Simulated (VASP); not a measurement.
# Geometry relaxation of AlN (part 3 of 3)

The same run, continued: AlN (F-43m, 2 atoms in the cell); Kohn-Sham DFT of a periodic cell, PBE, VASP PAW PBE potentials, recommended, no spin polarisation (VASP 6.6.1); cutoff 250 eV, 12×12×12 k-mesh, Gaussian smearing of 0.02 eV. The structure derives from a Materials Project entry.

Geometry of the input (Å; fractional positions):
```
0.0000  2.1840  2.1840
2.1840  0.0000  2.1840
2.1840  2.1840  0.0000
Al 0.0000  0.0000  0.0000
N  0.7500  0.7500  0.7500
```

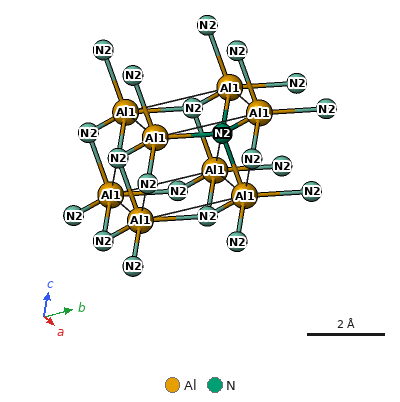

Figure 1. The geometry at step 5, counting from 0 (ball-and-stick view of the cell of the calculation, seen slightly off an axis; neighbours outside the cell are drawn fainter; atoms are numbered from 1 in the order of the input).

## Trajectory as extended XYZ, continued
```
2
Lattice="0.0000 2.1003 2.1003 2.1003 0.0000 2.1003 2.1003 2.1003 0.0000" Properties=species:S:1:pos:R:3:forces:R:3 step=4 energy=-15.10998
Al    0.0000    0.0000    0.0000    0.0000   0.0000   0.0000
N     3.1504    3.1504    3.1504    0.0000   0.0000   0.0000
2
Lattice="0.0000 2.1017 2.1017 2.1017 0.0000 2.1017 2.1017 2.1017 0.0000" Properties=species:S:1:pos:R:3:forces:R:3 step=5 energy=-15.10995
Al    2.1017    4.2034    2.1017    0.0000   0.0000   0.0000
N     3.1526    3.1526    3.1526    0.0000   0.0000   0.0000
2
Lattice="0.0000 2.1008 2.1008 2.1008 0.0000 2.1008 2.1008 2.1008 0.0000" Properties=species:S:1:pos:R:3:forces:R:3 step=6 energy=-15.10999
Al    0.0000    0.0000    0.0000    0.0000   0.0000   0.0000
N     3.1512    3.1512    3.1512    0.0000   0.0000   0.0000
```

## Summary

```csv
quantity,value
outcome,converged
space group (tolerance 0.01 Å),F-43m (216)
electrons treated,8
free energy,−15.1100 eV
Fermi energy,7.437 eV
gap on the k-point mesh,3.25 eV
pressure,0.01 GPa
final volume,18.54 Å³
largest force (length of the vector) at the end,under 0.001 eV/Å
final cell,"a = 2.971 Å, b = 2.971 Å, c = 2.971 Å, α = 60.00°, β = 60.00°, γ = 60.00°"
hardware,"1 thread of Intel Xeon (Granite Rapids), 64 GiB of memory available, shared host"
wall time,6 s
peak memory,0.11 GiB
```

## Notes

The volume changed by more than 5 % on the plane waves of the start, so the result carries a basis error; a second relaxation from the end is advised.

A closer look at the VASP input:

There is a fault in the input of the VASP run above. ENCUT = 250 eV lies below the default cutoff (ENMAX) of the N potential. An incomplete basis shows most in the stress, where it acts as a false pressure (Pulay stress), and so also in a relaxed cell. The usual choice for stresses is about 1.3 times the largest ENMAX.

So the calculation was run again with this line in the INCAR, all else as before:

```
ENCUT = 520
```

|  | first run | second run |
| --- | --- | --- |
| relaxed volume per atom (Å³) | 9.27 | 10.66 |
| relaxed length of the first cell vector (Å) | 2.971 | 3.112 |
| gap on the k mesh (eV) | 3.25 | 3.31 |

With the change the relaxed volume per atom grows by 1.39 Å³ (15 %) and the gap rises by 0.06 eV. As far as this setting goes, the second run's values are the better ones. The other settings and the input cell are as before, and weren't tested.

Both runs used VASP 6.6.1, the later one in a build with local bug fixes that don't change this comparison. The second took 17 s on one core of an Intel Xeon Platinum 8375C, on a shared host.

Launch command:

```sh
cat potpaw_PBE.64/Al/POTCAR potpaw_PBE.64/N/POTCAR > POTCAR
mpirun -np 1 vasp_std > vasp.out
```
